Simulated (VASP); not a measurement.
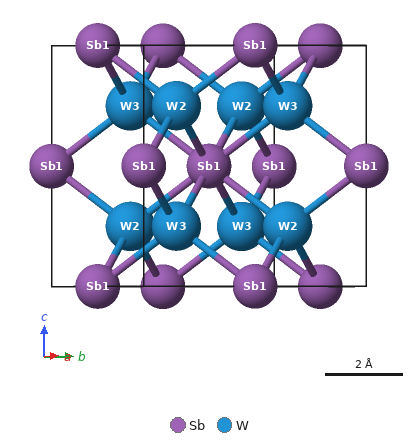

Fig. 1: The starting structure (ball-and-stick view of the cell 4 times as large as that of the calculation, set on its symmetry axes, seen at an oblique angle; atoms are numbered from 1 in the order of the input).

Run report: SbW2, geometry relaxation (part 1 of 2)

The run: geometry relaxation of SbW2 (Fm-3m, 3 atoms in the cell). Method and program: Kohn-Sham DFT of a periodic cell, PBE, VASP PAW PBE potentials, recommended, no spin polarisation (VASP 6.6.1).

The structure was built on a prototype by a generator; it need not be a known phase. It belongs to a series of runs on one base structure; here: pressure_gpa = 0.

**INCAR**
```
SYSTEM = SbW2
ALGO     = Normal         ! electronic algorithm
EDIFF    = 1E-7           ! SCF threshold, eV
EDIFFG   = -0.02          ! ionic threshold
ENCUT    = 600            ! plane-wave cutoff, eV
GGA      = PE             ! functional
IBRION   = 2              ! ionic algorithm
ISIF     = 3              ! what is computed and relaxed
ISMEAR   = -1             ! smearing method
LASPH    = .TRUE.         ! aspherical terms in the spheres
LCHARG   = .FALSE.        ! write CHGCAR
LREAL    = .FALSE.        ! projectors in reciprocal space
LWAVE    = .FALSE.        ! write WAVECAR
NELM     = 60             ! most SCF steps
NSW      = 60             ! ionic steps
PREC     = Accurate       ! precision mode
PSTRESS  = 0            
SIGMA    = 0.05           ! smearing width, eV
```

**KPOINTS**
```
k-points
0
G
  7 7 7
  0 0 0
```

**POSCAR**
```
SbW2
1.0
    0.0000000000      3.1330100000      3.1330100000
    3.1330100000      0.0000000000      3.1330100000
    3.1330100000      3.1330100000      0.0000000000
Sb W
1 2
Direct
    0.5000000000      0.5000000000      0.5000000000
    0.2500000000      0.2500000000      0.2500000000
    0.7500000000      0.7500000000      0.7500000000
```

Hardware: 1 thread of Intel Xeon (Granite Rapids), 192 GiB of memory available, shared host.

Run as:
```bash
mpirun -np 1 vasp_std > vasp.out
```

**OSZICAR**
```
N       E                     dE             d eps       ncg     rms          rms(c)
DAV:   1     0.373506707601E+03    0.37351E+03   -0.20451E+04   832   0.186E+03
DAV:   2    -0.105831311811E+02   -0.38409E+03   -0.37770E+03   896   0.516E+02
DAV:   3    -0.261459807053E+02   -0.15563E+02   -0.14648E+02   996   0.968E+01
DAV:   4    -0.266689733609E+02   -0.52299E+00   -0.50927E+00  1120   0.165E+01
DAV:   5    -0.266807459850E+02   -0.11773E-01   -0.11749E-01  1012   0.184E+00    0.208E+01
DAV:   6    -0.256886917547E+02    0.99205E+00   -0.36142E+00   968   0.135E+01    0.728E+00
DAV:   7    -0.256144061990E+02    0.74286E-01   -0.28341E-01  1024   0.382E+00    0.214E+00
DAV:   8    -0.256005447907E+02    0.13861E-01   -0.30174E-02   848   0.115E+00    0.197E-01
DAV:   9    -0.256003010631E+02    0.24373E-03   -0.18783E-03   956   0.263E-01    0.686E-02
DAV:  10    -0.256002870812E+02    0.13982E-04   -0.15117E-04   880   0.101E-01    0.312E-02
DAV:  11    -0.256002893814E+02   -0.23002E-05   -0.11430E-05  1104   0.243E-02    0.125E-02
DAV:  12    -0.256002860478E+02    0.33337E-05   -0.20503E-06   884   0.141E-02    0.825E-04
DAV:  13    -0.256002859599E+02    0.87887E-07   -0.53904E-08   508   0.202E-03
   1 F= -.25600286E+02 E0= -.25582478E+02  d E =-.256003E+02
       N       E                     dE             d eps       ncg     rms          rms(c)
DAV:   1    -0.256061022093E+02   -0.58162E-02   -0.14913E-01   844   0.441E+00    0.769E-01
DAV:   2    -0.256006090370E+02    0.54932E-02   -0.17485E-02   832   0.116E+00    0.145E-01
DAV:   3    -0.256001061163E+02    0.50292E-03   -0.24393E-03   960   0.386E-01    0.123E-01
DAV:   4    -0.256000693692E+02    0.36747E-04   -0.68183E-04   936   0.138E-01    0.262E-02
DAV:   5    -0.256000478644E+02    0.21505E-04   -0.60642E-05   876   0.590E-02    0.167E-02
DAV:   6    -0.256000440390E+02    0.38254E-05   -0.10843E-05  1044   0.180E-02    0.372E-03
DAV:   7    -0.256000429597E+02    0.10793E-05   -0.38378E-06   924   0.112E-02    0.266E-03
DAV:   8    -0.256000429050E+02    0.54712E-07   -0.98914E-08   516   0.236E-03
   2 F= -.25600043E+02 E0= -.25582096E+02  d E =0.243055E-03
       N       E                     dE             d eps       ncg     rms          rms(c)
DAV:   1    -0.256033206492E+02   -0.32777E-02   -0.73742E-02   844   0.309E+00    0.547E-01
DAV:   2    -0.256006050935E+02    0.27156E-02   -0.86200E-03   832   0.814E-01    0.102E-01
DAV:   3    -0.256003583853E+02    0.24671E-03   -0.12119E-03   956   0.272E-01    0.880E-02
DAV:   4    -0.256003497920E+02    0.85932E-05   -0.33376E-04   928   0.971E-02    0.182E-02
DAV:   5    -0.256003406905E+02    0.91015E-05   -0.28566E-05   868   0.410E-02    0.118E-02
DAV:   6    -0.256003401110E+02    0.57952E-06   -0.57392E-06   988   0.130E-02    0.271E-03
DAV:   7    -0.256003401099E+02    0.11455E-08   -0.19467E-06   768   0.800E-03    0.191E-03
DAV:   8    -0.256003401670E+02   -0.57121E-07   -0.60105E-08   444   0.220E-03
   3 F= -.25600340E+02 E0= -.25582491E+02  d E =-.542071E-04
```

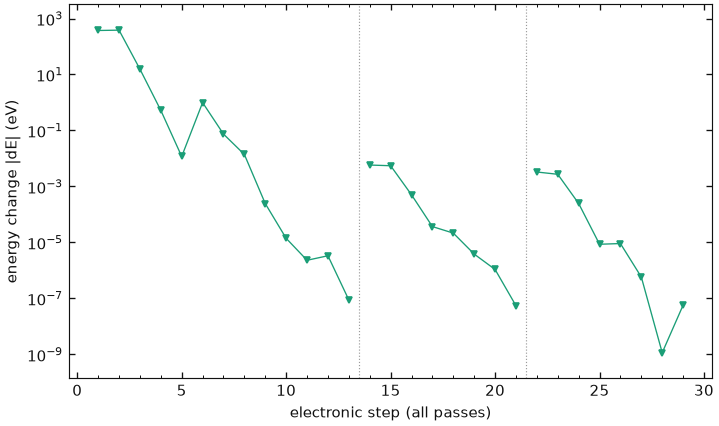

Fig. 2: Convergence of the self-consistent field: energy change |dE| against the electronic step. Each stretch between dotted lines is the SCF of one geometry step of a relaxation. The 3 ionic steps take 8 to 13 electronic steps each. The density is held fixed in the first few steps, and dE rises again when its update begins.

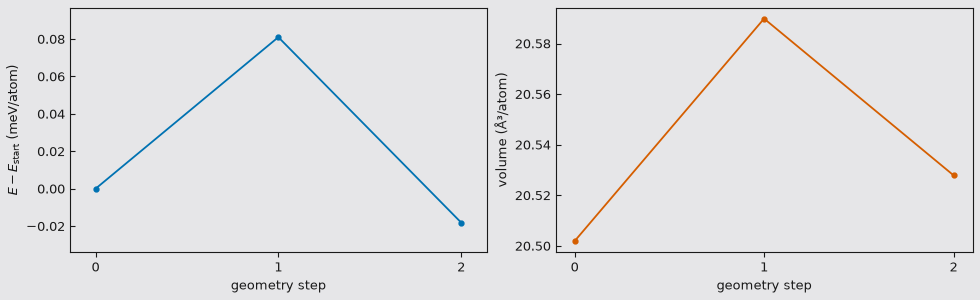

Fig. 3: Progress of the relaxation, step by step (steps are counted from 0). The energy falls by next to nothing (0.0 meV per atom) in 2 geometry steps. All forces vanish by symmetry, so only the cell relaxes. No atom moves by more than 0.005 Å relative to the cell. The volume changes by +0.1 %, with a = b = c 6.266 → 6.269 Å (0.0 %). The space group stays Fm-3m (No. 225).

**Parts of OUTCAR**
```
SYSTEM = SbW2
   EDIFF = 1E-7
   EDIFFG = -0.02
   ENCUT = 600
   GGA = PE
   IBRION = 2
   ISIF = 3
   ISMEAR = -1
   LASPH = .TRUE.
   LREAL = .FALSE.
   NELM = 60
   NSW = 60
   PREC = Accurate
   PSTRESS = 0

 ion  position               nearest neighbor table
   1  0.500  0.500  0.500-   2 2.71   2 2.71   2 2.71   3 2.71   3 2.71   3 2.71   3 2.71   2 2.71

   2  0.250  0.250  0.250-   1 2.71   1 2.71   1 2.71   1 2.71   3 3.13   3 3.13   3 3.13   3 3.13
                             3 3.13   3 3.13
   3  0.750  0.750  0.750-   1 2.71   1 2.71   1 2.71   1 2.71   2 3.13   2 3.13   2 3.13   2 3.13
                             2 3.13   2 3.13

  LATTYP: Found a face centered cubic cell.
 ALAT       =     6.2660200000

  Lattice vectors:

 A1 = (   0.0000000000,   3.1330100000,   3.1330100000)
 A2 = (   3.1330100000,   0.0000000000,   3.1330100000)
 A3 = (   3.1330100000,   3.1330100000,   0.0000000000)

Analysis of symmetry for initial positions (statically):
=====================================================================
 Subroutine PRICEL returns:
 Original cell was already a primitive cell.

 Routine SETGRP: Setting up the symmetry group for a
 face centered cubic supercell.

 Subroutine GETGRP returns: Found 48 space group operations
 (whereof 48 operations were pure point group operations)
 out of a pool of 48 trial point group operations.

The static configuration has the point symmetry O_h .

Analysis of symmetry for dynamics (positions and initial velocities):
=====================================================================
 Subroutine PRICEL returns:
 Original cell was already a primitive cell.

 Routine SETGRP: Setting up the symmetry group for a
 face centered cubic supercell.

 Subroutine GETGRP returns: Found 48 space group operations
 (whereof 48 operations were pure point group operations)
 out of a pool of 48 trial point group operations.

The dynamic configuration has the point symmetry O_h .

 Subroutine INISYM returns: Found 48 space group operations
 (whereof 48 operations are pure point group operations),
 and found     1 'primitive' translations

----------------------------------------------------------------------------------------

                                     Primitive cell

  volume of cell :      61.5057

  direct lattice vectors                    reciprocal lattice vectors
     0.000000000  3.133010000  3.133010000    -0.159590937  0.159590937  0.159590937
     3.133010000  0.000000000  3.133010000     0.159590937 -0.159590937  0.159590937
     3.133010000  3.133010000  0.000000000     0.159590937  0.159590937 -0.159590937

  length of vectors
     4.430745233  4.430745233  4.430745233     0.276419610  0.276419610  0.276419610

  position of ions in fractional coordinates (direct lattice)
     0.500000000  0.500000000  0.500000000
     0.250000000  0.250000000  0.250000000
     0.750000000  0.750000000  0.750000000

  ion indices of the primitive-cell ions
   primitive index   ion index
                 1           1
                 2           2
                 3           3

----------------------------------------------------------------------------------------

 KPOINTS: k-points

Automatic generation of k-mesh.
 Grid dimensions read from file:
 generate k-points for:    7    7    7

 Generating k-lattice:

  Cartesian coordinates                     Fractional coordinates (reciprocal lattice)
    -0.022798705  0.022798705  0.022798705     0.142857143  0.000000000  0.000000000
     0.022798705 -0.022798705  0.022798705     0.000000000  0.142857143  0.000000000
     0.022798705  0.022798705 -0.022798705     0.000000000  0.000000000  0.142857143

  Length of vectors
     0.039488516  0.039488516  0.039488516

  Shift w.r.t. Gamma in fractional coordinates (k-lattice)
     0.000000000  0.000000000  0.000000000

 Subroutine IBZKPT returns following result:
 ===========================================

 Found     20 irreducible k-points:

 Following reciprocal coordinates:
            Coordinates               Weight
  0.000000  0.000000  0.000000      1.000000
  0.142857  0.000000  0.000000      8.000000
  0.285714  0.000000  0.000000      8.000000
  0.428571  0.000000  0.000000      8.000000
  0.142857  0.142857  0.000000      6.000000
  0.285714  0.142857  0.000000     24.000000
  0.428571  0.142857  0.000000     24.000000
 -0.428571  0.142857  0.000000     24.000000
 -0.285714  0.142857  0.000000     24.000000
 -0.142857  0.142857  0.000000     12.000000
  0.285714  0.285714  0.000000      6.000000
  0.428571  0.285714  0.000000     24.000000
 -0.428571  0.285714  0.000000     24.000000
 -0.285714  0.285714  0.000000     12.000000
  0.428571  0.428571  0.000000      6.000000
 -0.428571  0.428571  0.000000     12.000000
  0.428571  0.285714  0.142857     24.000000
 -0.428571  0.285714  0.142857     48.000000
 -0.428571  0.428571  0.142857     24.000000
 -0.285714  0.428571  0.142857     24.000000
   k-points           NKPTS =     20   k-points in BZ     NKDIM =     20   number of bands    NBANDS=     20
   number of dos      NEDOS =    301   number of ions     NIONS =      3
   total plane-waves  NPLWV =  46656
   dimension x,y,z NGX =    36 NGY =   36 NGZ =   36
   dimension x,y,z NGXF=    72 NGYF=   72 NGZF=   72
   ions per type =               1   2
   NGX,Y,Z   is equivalent  to a cutoff of  13.51, 13.51, 13.51 a.u.
   NGXF,Y,Z  is equivalent  to a cutoff of  27.02, 27.02, 27.02 a.u.
 SYSTEM =  SbW2
   PREC   = accura    normal or accurate (medium, high low for compatibility)
   ISTART =      0    job   : 0-new  1-cont  2-samecut
   ICHARG =      2    charge: 1-file 2-atom 10-const
   ISPIN  =      1    spin polarized calculation?
   LNONCOLLINEAR =      F non collinear calculations
   LSORBIT =      F    spin-orbit coupling
   LASPH  =      T    aspherical Exc in radial PAW
   ENCUT  =  600.0 eV  44.10 Ry    6.64 a.u.   8.85  8.85  8.85*2*pi/ulx,y,z
   NELM   =     60;   NELMIN=  2; NELMDL= -5     # of ELM steps
   EDIFF  = 0.1E-06   stopping-criterion for ELM
   LREAL  =      F    real-space projection
   EDIFFG = -.2E-01   stopping-criterion for IOM
   NSW    =     60    number of steps for IOM
   IBRION =      2    ionic relax: 0-MD 1-quasi-New 2-CG
   NFREE  =      1    steps in history (QN), initial steepest desc. (CG)
   ISIF   =      3    stress and relaxation
   ISYM   =      2    0-nonsym 1-usesym 2-fastsym
   POTIM  = 0.5000    time-step for ionic-motion
   TEBEG  =    0.0;   TEEND  =   0.0 temperature during run
   PSTRESS=    0.0 pullay stress
   NELECT =      33.0000    total number of electrons
   NUPDOWN=      -1.0000    fix difference up-down
   EMIN   =  10.00;   EMAX   =-10.00  energy-range for DOS
   EFERMI =   0.00;   METHOD = LEGACY
   ISMEAR =    -1;   SIGMA  =   0.05  broadening in eV -4-tet -1-fermi 0-gaus
   EFERMI_NEDOS =   21; number of points for ismear=-14 and -15
   IALGO  =     38    algorithm
   IMIX   =      4    mixing-type and parameters
     AMIX     =   0.40;   BMIX     =  1.00
     AMIX_MAG =   1.60;   BMIX_MAG =  1.00
  volume/ion in A,a.u.               =      20.50       138.35
  Fermi-wavevector in a.u.,A,eV,Ry     =   1.330274  2.513853 24.077255  1.769628
  Thomas-Fermi vector in A             =   2.459373
   LORBIT       =      0    0 simple, 1 ext, 2 COOP (PROOUT), +10 PAW based schemes
   GGA     = PE    functional components
   LHFCALC =     F    Hartree Fock is set to
   AEXX    =    0.0000 exact exchange contribution
   IVDW    =     0    specifies the selected vdW correction
   LEPSILON=     F    determine dielectric tensor
   LRPA    =     F    only Hartree local field effects (RPA)
 conjugate gradient relaxation of ions
 non-spin polarized calculation
  energy-cutoff  :      600.00
  volume of cell :       61.51
 maximum number of plane-waves:      2085
   NGX = 17   NGY = 17   NGZ = 17

--------------------------------------- Ionic step        1  -------------------------------------------

 number of electron      33.0000001 magnetization

 Free energy of the ion-electron system (eV)
  ---------------------------------------------------
  ext. energy  EPLUGINS =         0.00000000
  ---------------------------------------------------
  free energy    TOTEN  =       -25.60028596 eV

  energy without entropy =      -25.56467094  energy(sigma->0) =      -25.58247845
```

Timing: the PBE cell relaxation behind this (3 atoms in its input) needed 41 s on one MPI rank of Intel Xeon 6975P-C (Granite Rapids). The machine was shared, so the time is rough.

Refining the calculation:

The output of the VASP run above holds a warning:

```
Your highest band is occupied at some k-points! Unless you are
performing a calculation for an insulator or semiconductor, without
unoccupied bands, you have included TOO FEW BANDS!! Please increase
the parameter NBANDS in file INCAR to ensure that the highest band
is unoccupied at all k-points. It is always recommended to include
a few unoccupied bands to accelerate the convergence of
molecular-dynamics runs (even for insulators or semiconductors),
since the presence of unoccupied bands improves wavefunction
prediction and helps to suppress 'band-crossings'.
```

With 20 bands the highest one wasn't always empty. A run without an empty band can't tell whether further states should be occupied, and if they should, its results are off.

So the calculation was run again with this line in the INCAR, and nothing else changed:

```
NBANDS = 28
```

The warning no longer appears.

|  | first run | second run |
| --- | --- | --- |
| energy per atom, σ → 0 (eV) | -8.5275 | -8.5275 |

Here the values hardly move, which could only be known by checking.

Both runs used VASP 6.6.1, the later one in a build with local bug fixes. The second took 80 s on one core of an Intel Xeon Platinum 8375C, on a shared host.
